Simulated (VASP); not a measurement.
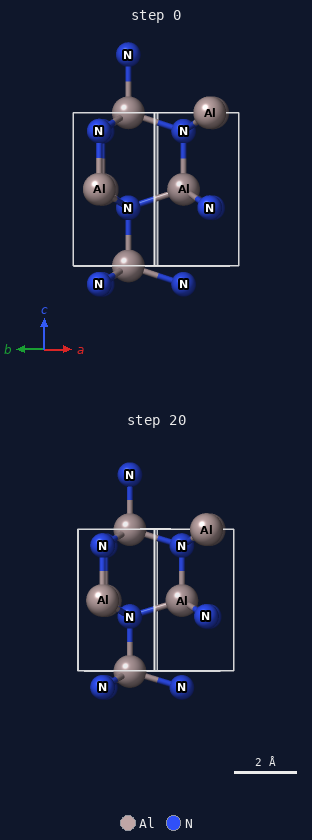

The structure of crystalline AlN (set up in P6_3mc) before (top) and after (bottom) a relaxation, at one scale.

A ball-and-stick model of the cell of the calculation, seen from a free direction.

The run lets cell and atoms move.

The calculation used Kohn-Sham DFT of a periodic cell, PBE, VASP PAW PBE potentials, recommended (VASP 6.6.1).

Input file:
```
ALGO = Fast ; EDIFF = 1E-7
EDIFFG = -0.002 ; ENCUT = 200
GGA = PE ; IBRION = 2
ISIF = 3 ; ISMEAR = 0
KPAR = 4 ; LASPH = T
LCHARG = F ; LREAL = F
LWAVE = F ; NELM = 60
NSW = 80 ; PREC = Accurate
SIGMA = 0.02
```

Run as
```bash
cat potpaw_PBE.64/Al/POTCAR potpaw_PBE.64/N/POTCAR > POTCAR
mpirun -np 4 vasp_std > vasp.out
```

Q: Describe what moved and what it gained.

A: The largest moves relative to the cell, 0.017 Å, are those of Al and N atoms. Largest moves by element: N 0.017 Å, Al 0.017 Å. The volume changes by −18.1 %, with a = b 3.113 → 2.927 Å (−6.0 %), c 4.981 → 4.613 Å (−7.4 %). Near-neighbour distances that change, for instance: Al–N 1.894 → 1.768 Å, Al–N 1.893 → 1.787 Å. The space group stays P6_3mc (No. 186). The energy falls by 465 meV per atom in 20 geometry steps. The largest force component goes from 0.17 to 0.00036 eV/Å. The pressure goes from −68.72 to 0.00 GPa. At step 1 the optimiser overshot: the energy rose above the start, and later steps came back. The volume changes by over a tenth within one run on a fixed set of plane waves, so the end point should be relaxed again from the new cell.

Run time: the PBE cell relaxation behind this (4 atoms in its input) took 18 s (wall time) on 4 MPI ranks of Intel Xeon Platinum 8488C (Sapphire Rapids). The host was shared with other jobs, which can slow a run.

A closer look at the VASP input:

There is a fault in the input of the VASP run above. ENCUT = 200 eV lies below the default cutoff (ENMAX) of the N potential. An incomplete basis shows most in the stress, where it acts as a false pressure (Pulay stress), and so also in a relaxed cell. The usual choice for stresses is about 1.3 times the largest ENMAX.

So the calculation was run again with this line in the INCAR, and nothing else changed:

```
ENCUT = 520
```

|  | first run | second run |
| --- | --- | --- |
| relaxed volume per atom (Å³) | 8.56 | 10.63 |
| relaxed length of the first cell vector (Å) | 2.927 | 3.129 |
| relaxed length of the third cell vector (Å) | 4.613 | 5.016 |
| gap on the k mesh (eV) | 5.11 | 4.06 |

With the change the relaxed volume per atom grows by 2.07 Å³ (24 %) and the gap falls by 1.05 eV. As far as this setting goes, the second run's values are the better ones. The other settings and the input cell are as before, and weren't tested.

Both runs used VASP 6.6.1, the later one in a build with local bug fixes that don't change this comparison. The second took 51 s on one core of an Intel Xeon 6975P-C, on a shared host.
